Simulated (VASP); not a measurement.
Geometry relaxation, with input and output: P (part 2 of 2)

The same run, continued: P (2 atoms in the cell); Kohn-Sham DFT of a periodic cell, PBEsol with D3(BJ), VASP PAW PBE potentials, recommended, no spin polarisation (VASP 6.6.1); cutoff 200 eV, 12×12×12 k-mesh, Gaussian smearing of 0.02 eV. The structure derives from a Materials Project entry.

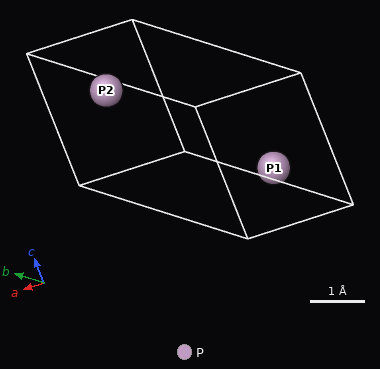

The geometry at step 5, counting from 0 (ball-and-stick view of the cell of the calculation, seen at an oblique angle; atoms are numbered from 1 in the order of the input).

Parts of OUTCAR, continued:
```
 -----------------------------------------------------------------------------
  energy-cutoff  :      200.00
  volume of cell :       26.20
      direct lattice vectors                 reciprocal lattice vectors
     1.665325107  0.961475901  2.726957392     0.300241675  0.173344612  0.122236355
    -1.665325107  0.961475901  2.726957392    -0.300241675  0.173344612  0.122236355
     0.000000000 -1.922951793  2.726957392     0.000000000 -0.346689224  0.122236356

 POSITION                                       TOTAL-FORCE (eV/Angst)
 -----------------------------------------------------------------------------------
      0.00000      0.00000      1.99587         0.000000     -0.000000     -0.036362
      0.00000      0.00000      6.18500         0.000000      0.000000      0.036362
 -----------------------------------------------------------------------------------
    total drift:                                0.000000      0.000000      0.000000

  FREE ENERGIE OF THE ION-ELECTRON SYSTEM (eV)
  ---------------------------------------------------
  free  energy   TOTEN  =       -12.1640847975 eV

  energy  without entropy=      -12.1639752830  energy(sigma->0) =      -12.16403004

  enthalpy is  TOTEN    =       -11.1829973881 eV   P V=        0.9810874093

--------------------------------------- Ionic step        2  -------------------------------------------

 number of electron      10.0000001 magnetization

------------------------ aborting loop because EDIFF is reached ----------------------------------------

 Edisp (eV)   -0.87822

 E8    (eV) :    -0.5213

  FORCE on cell =-STRESS in cart. coord.  units (eV):
  Direction    XX          YY          ZZ          XY          YZ          ZX
  --------------------------------------------------------------------------------------
  -------------------------------------------------------------------------------------
  Total       1.18601     1.18601     1.14158     0.00000     0.00000     0.00000
  in kB      73.46247    73.46247    70.71051     0.00000     0.00000     0.00000
  external pressure =       12.55 kB  Pullay stress =       60.00 kB

 VOLUME and BASIS-vectors are now :
 -----------------------------------------------------------------------------
  energy-cutoff  :      200.00
  volume of cell :       25.87
      direct lattice vectors                 reciprocal lattice vectors
     1.661162636  0.959072698  2.705937821     0.300994008  0.173778972  0.123185880
    -1.661162636  0.959072698  2.705937821    -0.300994008  0.173778972  0.123185880
     0.000000000 -1.918145385  2.705937821     0.000000000 -0.347557944  0.123185881

 POSITION                                       TOTAL-FORCE (eV/Angst)
 -----------------------------------------------------------------------------------
      0.00000      0.00000      1.97874         0.000000      0.000000      0.008716
      0.00000      0.00000      6.13907        -0.000000     -0.000000     -0.008716
 -----------------------------------------------------------------------------------
    total drift:                                0.000000     -0.000000     -0.000000

  FREE ENERGIE OF THE ION-ELECTRON SYSTEM (eV)
  ---------------------------------------------------
  free  energy   TOTEN  =       -12.1519599666 eV

  energy  without entropy=      -12.1518299031  energy(sigma->0) =      -12.15189493

  enthalpy is  TOTEN    =       -11.1832954046 eV   P V=        0.9686645621

--------------------------------------- Ionic step        3  -------------------------------------------

 number of electron      10.0000000 magnetization

------------------------ aborting loop because EDIFF is reached ----------------------------------------

 Edisp (eV)   -0.87304

 E8    (eV) :    -0.5182

  FORCE on cell =-STRESS in cart. coord.  units (eV):
  Direction    XX          YY          ZZ          XY          YZ          ZX
  --------------------------------------------------------------------------------------
  -------------------------------------------------------------------------------------
  Total       1.04153     1.04153     0.93645     0.00000     0.00000     0.00000
  in kB      64.14464    64.14464    57.67277     0.00000     0.00000     0.00000
  external pressure =        1.99 kB  Pullay stress =       60.00 kB

 VOLUME and BASIS-vectors are now :
 -----------------------------------------------------------------------------
  energy-cutoff  :      200.00
  volume of cell :       26.01
      direct lattice vectors                 reciprocal lattice vectors
     1.663032094  0.960152030  2.715378175     0.300655653  0.173583622  0.122757609
    -1.663032094  0.960152030  2.715378175    -0.300655653  0.173583622  0.122757609
     0.000000000 -1.920304049  2.715378175     0.000000000 -0.347167245  0.122757610

 POSITION                                       TOTAL-FORCE (eV/Angst)
 -----------------------------------------------------------------------------------
      0.00000      0.00000      1.98644        -0.000000     -0.000000     -0.009036
      0.00000      0.00000      6.15970         0.000000      0.000000      0.009036
 -----------------------------------------------------------------------------------
    total drift:                                0.000000      0.000000     -0.000000

  FREE ENERGIE OF THE ION-ELECTRON SYSTEM (eV)
  ---------------------------------------------------
  free  energy   TOTEN  =       -12.1580871813 eV

  energy  without entropy=      -12.1579794256  energy(sigma->0) =      -12.15803330

  enthalpy is  TOTEN    =       -11.1838540953 eV   P V=        0.9742330860

[... ionic steps 4 to 7 ...]

--------------------------------------- Ionic step        8  -------------------------------------------

 number of electron      10.0000000 magnetization

------------------------ aborting loop because EDIFF is reached ----------------------------------------

 Edisp (eV)   -0.87222

 E8    (eV) :    -0.5177

  FORCE on cell =-STRESS in cart. coord.  units (eV):
  Direction    XX          YY          ZZ          XY          YZ          ZX
  --------------------------------------------------------------------------------------
  -------------------------------------------------------------------------------------
  Total       0.98053     0.98053     0.98657     0.00000     0.00000     0.00000
  in kB      60.33278    60.33278    60.70435     0.00000     0.00000     0.00000
  external pressure =        0.46 kB  Pullay stress =       60.00 kB

 VOLUME and BASIS-vectors are now :
 -----------------------------------------------------------------------------
  energy-cutoff  :      200.00
  volume of cell :       26.04
      direct lattice vectors                 reciprocal lattice vectors
     1.665597111  0.961632943  2.709489383     0.300192644  0.173316304  0.123024410
    -1.665597111  0.961632943  2.709489383    -0.300192644  0.173316304  0.123024410
     0.000000000 -1.923265876  2.709489382     0.000000000 -0.346632608  0.123024411

 POSITION                                       TOTAL-FORCE (eV/Angst)
 -----------------------------------------------------------------------------------
      0.00000      0.00000      1.98101        -0.000000     -0.000000     -0.005021
      0.00000      0.00000      6.14746         0.000000      0.000000      0.005021
 -----------------------------------------------------------------------------------
    total drift:                               -0.000000     -0.000000      0.000000

  FREE ENERGIE OF THE ION-ELECTRON SYSTEM (eV)
  ---------------------------------------------------
  free  energy   TOTEN  =       -12.1591246751 eV

  energy  without entropy=      -12.1590115574  energy(sigma->0) =      -12.15906812

  enthalpy is  TOTEN    =       -11.1840033326 eV   P V=        0.9751213425

--------------------------------------- Ionic step        9  -------------------------------------------

 number of electron      10.0000000 magnetization

------------------------ aborting loop because EDIFF is reached ----------------------------------------

 Edisp (eV)   -0.87201

 E8    (eV) :    -0.5176

  FORCE on cell =-STRESS in cart. coord.  units (eV):
  Direction    XX          YY          ZZ          XY          YZ          ZX
  --------------------------------------------------------------------------------------
  -------------------------------------------------------------------------------------
  Total       0.97570     0.97570     0.98125     0.00000     0.00000     0.00000
  in kB      60.02148    60.02148    60.36240     0.00000     0.00000     0.00000
  external pressure =        0.14 kB  Pullay stress =       60.00 kB

 VOLUME and BASIS-vectors are now :
 -----------------------------------------------------------------------------
  energy-cutoff  :      200.00
  volume of cell :       26.04
      direct lattice vectors                 reciprocal lattice vectors
     1.665741863  0.961716516  2.709666123     0.300166557  0.173301243  0.123016386
    -1.665741863  0.961716516  2.709666123    -0.300166557  0.173301243  0.123016386
    -0.000000000 -1.923433020  2.709666123     0.000000000 -0.346602485  0.123016386

 POSITION                                       TOTAL-FORCE (eV/Angst)
 -----------------------------------------------------------------------------------
     -0.00000      0.00000      1.98066         0.000000     -0.000000     -0.001851
     -0.00000      0.00000      6.14834        -0.000000      0.000000      0.001851
 -----------------------------------------------------------------------------------
    total drift:                                0.000000      0.000000      0.000000

  FREE ENERGIE OF THE ION-ELECTRON SYSTEM (eV)
  ---------------------------------------------------
  free  energy   TOTEN  =       -12.1593620244 eV

  energy  without entropy=      -12.1592465002  energy(sigma->0) =      -12.15930426

  enthalpy is  TOTEN    =       -11.1840075670 eV   P V=        0.9753544574

--------------------------------------- Ionic step       10  -------------------------------------------

 number of electron      10.0000000 magnetization

 Free energy of the ion-electron system (eV)
  ---------------------------------------------------
  ext. energy  EPLUGINS =         0.00000000
  ---------------------------------------------------
  free energy    TOTEN  =       -11.28758639 eV

  energy without entropy =      -11.28746932  energy(sigma->0) =      -11.28752786

 E-fermi :  11.4248     XC(G=0): -11.8622     alpha+bet :-16.9535

 val. band max:       11.4095529902   @ k =   0.3333   0.3333   0.3333
 cond. band min:      11.4294073680   @ k =   0.5000   0.0833  -0.0000
 fundamental gap:      0.0198543777
 Fermi energy:        11.4248436808

 k-point     1 :       0.0000    0.0000    0.0000
  band No.  band energies     occupation
      1      -6.4634      2.00000
      2       8.9100      2.00000
      3       8.9100      2.00000
      4       9.0883      2.00000
      5      10.9843      2.00000
      6      15.2864      0.00000
      7      15.4800      0.00000
      8      15.4800      0.00000
      9      17.0529      0.00000

 k-point     2 :       0.0833   -0.0000   -0.0000
  band No.  band energies     occupation
      1      -6.3337      2.00000
      2       7.6686      2.00000
      3       8.8698      2.00000
      4       9.0282      2.00000
      5      11.7746      0.00000
      6      15.2066      0.00000
      7      15.4559      0.00000
      8      15.6905      0.00000
      9      16.0137      0.00000

 k-point     3 :       0.1667    0.0000    0.0000
  band No.  band energies     occupation
      1      -5.9451      2.00000
      2       5.6337      2.00000
      3       8.7898      2.00000
      4       8.9450      2.00000
      5      12.3655      0.00000
      6      14.0183      0.00000
      7      14.0262      0.00000
      8      15.8084      0.00000
      9      16.6991      0.00000

 k-point     4 :       0.2500    0.0000    0.0000
  band No.  band energies     occupation
      1      -5.2997      2.00000
      2       3.5520      2.00000
      3       8.7618      2.00000
      4       8.9196      2.00000
      5      12.3159      0.00000
      6      12.6590      0.00000
      7      12.8719      0.00000
      8      15.1041      0.00000
      9      18.0131      0.00000

 k-point     5 :       0.3333    0.0000   -0.0000
  band No.  band energies     occupation
      1      -4.4000      2.00000
      2       1.5611      2.00000
      3       8.8298      2.00000
      4       9.0022      2.00000
      5      11.4448      0.15751
      6      11.5391      0.00000
      7      12.6419      0.00000
      8      14.3376      0.00000
      9      19.6839      0.00000

 [... the levels of 18 k-points are left out ...]

 k-point    24 :      -0.4167    0.1667    0.0000
  band No.  band energies     occupation
      1      -1.9461      2.00000
      2      -0.9553      2.00000
      3       5.7111      2.00000
      4       7.9604      2.00000
      5       9.4786      2.00000
      6      12.2794      0.00000
      7      15.0914      0.00000
      8      16.6739      0.00000
      9      20.3475      0.00000

 [... further k-points ...]

------------------------ aborting loop because EDIFF is reached ----------------------------------------

 Edisp (eV)   -0.87190

 E8    (eV) :    -0.5175

  FORCE on cell =-STRESS in cart. coord.  units (eV):
  Direction    XX          YY          ZZ          XY          YZ          ZX
  --------------------------------------------------------------------------------------
  -------------------------------------------------------------------------------------
  Total       0.97375     0.97375     0.97900     0.00000     0.00000     0.00000
  in kB      59.89360    59.89360    60.21679     0.00000     0.00000     0.00000
  external pressure =        0.00 kB  Pullay stress =       60.00 kB

 VOLUME and BASIS-vectors are now :
 -----------------------------------------------------------------------------
  energy-cutoff  :      200.00
  volume of cell :       26.05
      direct lattice vectors                 reciprocal lattice vectors
     1.665816875  0.961759824  2.709757713     0.300153040  0.173293439  0.123012228
    -1.665816875  0.961759824  2.709757713    -0.300153040  0.173293439  0.123012228
    -0.000000000 -1.923519637  2.709757713     0.000000000 -0.346586878  0.123012228

 POSITION                                       TOTAL-FORCE (eV/Angst)
 -----------------------------------------------------------------------------------
     -0.00000      0.00000      1.98048         0.000000     -0.000000     -0.000263
     -0.00000      0.00000      6.14879        -0.000000      0.000000      0.000263
 -----------------------------------------------------------------------------------
    total drift:                                0.000000      0.000000      0.000000

  FREE ENERGIE OF THE ION-ELECTRON SYSTEM (eV)
  ---------------------------------------------------
  free  energy   TOTEN  =       -12.1594834194 eV

  energy  without entropy=      -12.1593663500  energy(sigma->0) =      -12.15942488

  enthalpy is  TOTEN    =       -11.1840081435 eV   P V=        0.9754752758

 reached required accuracy - stopping structural energy minimisation
```

CONTCAR:
```
P
   1.00000000000000
     1.6658168752168079    0.9617598242127533    2.7097577133188291
    -1.6658168752168079    0.9617598242127533    2.7097577133188291
    -0.0000000000000000   -1.9235196370440402    2.7097577126671455
  P
     2
Direct
     0.2436234284732753    0.2436234284732753    0.2436234284712719
     0.7563765715267246    0.7563765715267246    0.7563765715287279

  0.00000000E+00  0.00000000E+00  0.00000000E+00
  0.00000000E+00  0.00000000E+00  0.00000000E+00
```

Trajectory as extended XYZ (Å, eV, eV/Å), 10 frames, from step=0 to step=9:
```
2
Lattice="1.6653 0.9615 2.7270 -1.6653 0.9615 2.7270 0.0000 -1.9230 2.7270" Properties=species:S:1:pos:R:3:forces:R:3 step=0 energy=-12.16409
P     0.0000    0.0000    1.9959    0.0000   0.0000  -0.0364
P     0.0000    0.0000    6.1850    0.0000   0.0000   0.0364
2
Lattice="1.6612 0.9591 2.7059 -1.6612 0.9591 2.7059 0.0000 -1.9181 2.7059" Properties=species:S:1:pos:R:3:forces:R:3 step=1 energy=-12.15196
P     0.0000    0.0000    1.9787    0.0000   0.0000   0.0087
P     0.0000    0.0000    6.1391    0.0000   0.0000  -0.0087
2
Lattice="1.6630 0.9602 2.7154 -1.6630 0.9602 2.7154 0.0000 -1.9203 2.7154" Properties=species:S:1:pos:R:3:forces:R:3 step=2 energy=-12.15809
P     0.0000    0.0000    1.9864    0.0000   0.0000  -0.0090
P     0.0000    0.0000    6.1597    0.0000   0.0000   0.0090
2
Lattice="1.6652 0.9614 2.7114 -1.6652 0.9614 2.7114 0.0000 -1.9228 2.7114" Properties=species:S:1:pos:R:3:forces:R:3 step=3 energy=-12.15930
P     0.0000    0.0000    1.9830    0.0000   0.0000  -0.0088
P     0.0000    0.0000    6.1513    0.0000   0.0000   0.0088
2
Lattice="1.6658 0.9617 2.7103 -1.6658 0.9617 2.7103 0.0000 -1.9235 2.7103" Properties=species:S:1:pos:R:3:forces:R:3 step=4 energy=-12.15962
P     0.0000    0.0000    1.9820    0.0000   0.0000  -0.0091
P     0.0000    0.0000    6.1489    0.0000   0.0000   0.0091
2
Lattice="1.6657 0.9617 2.7104 -1.6657 0.9617 2.7104 0.0000 -1.9234 2.7104" Properties=species:S:1:pos:R:3:forces:R:3 step=5 energy=-12.15958
P     0.0000    0.0000    1.9821    0.0000   0.0000  -0.0092
P     0.0000    0.0000    6.1491    0.0000   0.0000   0.0092
2
Lattice="1.6656 0.9616 2.7094 -1.6656 0.9616 2.7094 0.0000 -1.9233 2.7094" Properties=species:S:1:pos:R:3:forces:R:3 step=6 energy=-12.15908
P     0.0000    0.0000    1.9809    0.0000   0.0000  -0.0044
P     0.0000    0.0000    6.1473    0.0000   0.0000   0.0044
2
Lattice="1.6656 0.9616 2.7095 -1.6656 0.9616 2.7095 0.0000 -1.9233 2.7095" Properties=species:S:1:pos:R:3:forces:R:3 step=7 energy=-12.15913
P     0.0000    0.0000    1.9810    0.0000   0.0000  -0.0050
P     0.0000    0.0000    6.1475    0.0000   0.0000   0.0050
2
Lattice="1.6657 0.9617 2.7097 -1.6657 0.9617 2.7097 -0.0000 -1.9234 2.7097" Properties=species:S:1:pos:R:3:forces:R:3 step=8 energy=-12.15936
P     0.0000    0.0000    1.9807    0.0000   0.0000  -0.0019
P     0.0000    0.0000    6.1483    0.0000   0.0000   0.0019
2
Lattice="1.6658 0.9618 2.7098 -1.6658 0.9618 2.7098 -0.0000 -1.9235 2.7098" Properties=species:S:1:pos:R:3:forces:R:3 step=9 energy=-12.15948
P     0.0000    0.0000    1.9805    0.0000   0.0000  -0.0003
P     0.0000    0.0000    6.1488    0.0000   0.0000   0.0003
```

This output came from the following input.

INCAR:
```
SYSTEM = P
PREC = Accurate
ENCUT = 200
EDIFF = 1E-7
ISMEAR = 0
SIGMA = 0.02
LREAL = .FALSE.
LASPH = .TRUE.
NELM = 100
ALGO = Fast
ISIF = 3
LWAVE = .FALSE.
LCHARG = .FALSE.
GGA = PS
IVDW = 12
IBRION = 2
NSW = 80
EDIFFG = -0.002
PSTRESS = 60.0
```

KPOINTS:
```
Automatic mesh
0
G
  12 12 12
  0 0 0
```

POSCAR:
```
P                                       
1.0
    1.6653251069      0.9614759014      2.7269573924
   -1.6653251069      0.9614759014      2.7269573924
    0.0000000000     -1.9229517927      2.7269573922
  P             
     2
Direct
     0.2439675568804084    0.2439675568804084    0.2439675568784071
     0.7560324431195916    0.7560324431195916    0.7560324431215929
```

Command:
```bash
cat potpaw_PBE.64/P/POTCAR > POTCAR
mpirun -np 1 vasp_std > vasp.out
```

Key numbers:

| quantity | value |
| --- | --- |
| outcome | converged |
| space group (tolerance 0.01 Å) | R-3m (166) |
| electrons treated | 10 |
| free energy | −12.1595 eV |
| dispersion energy | −0.8719 eV |
| gap on the k-point mesh | none (metallic) |
| pressure | 6.00 GPa |
| final volume | 26.05 Å³ |
| largest force (length of the vector) at the end | under 0.001 eV/Å |
| final cell | a = 3.323 Å, b = 3.323 Å, c = 3.323 Å, α = 60.17°, β = 60.17°, γ = 60.17° |
| hardware | 1 thread of Intel Xeon @ 2.90GHz (Ice Lake), 360 GiB of memory available, shared host |
| wall time | 43 s |
| peak memory | 0.13 GiB |

Remarks:

The cell was relaxed to the target pressure of the input; what is minimised is then the enthalpy E + pV.

In VASP's log, the TOTEN of an electronic step leaves out the dispersion correction, which the final TOTEN includes.

A closer look at the VASP input:

There is a fault in the input of the VASP run above. ENCUT = 200 eV lies below the default cutoff (ENMAX) of the P potential. An incomplete basis shows most in the stress, where it acts as a false pressure (Pulay stress), and so also in a relaxed cell. The usual choice for stresses is about 1.3 times the largest ENMAX.

So the calculation was run again with this line in the INCAR, all else as before:

```
ENCUT = 340
```

|  | first run | second run |
| --- | --- | --- |
| relaxed volume per atom (Å³) | 13.02 | 13.20 |
| relaxed length of the first cell vector (Å) | 3.323 | 3.339 |

With the change the relaxed volume per atom grows by 0.18 Å³ (1.4 %). As far as this setting goes, the second run's values are the better ones. The other settings and the input cell are as before, and weren't tested.

Both runs used VASP 6.6.1, the later one in a build with local bug fixes that don't change this comparison. The second took 29 s on one core of an Intel Xeon 6975P-C, on a shared host.
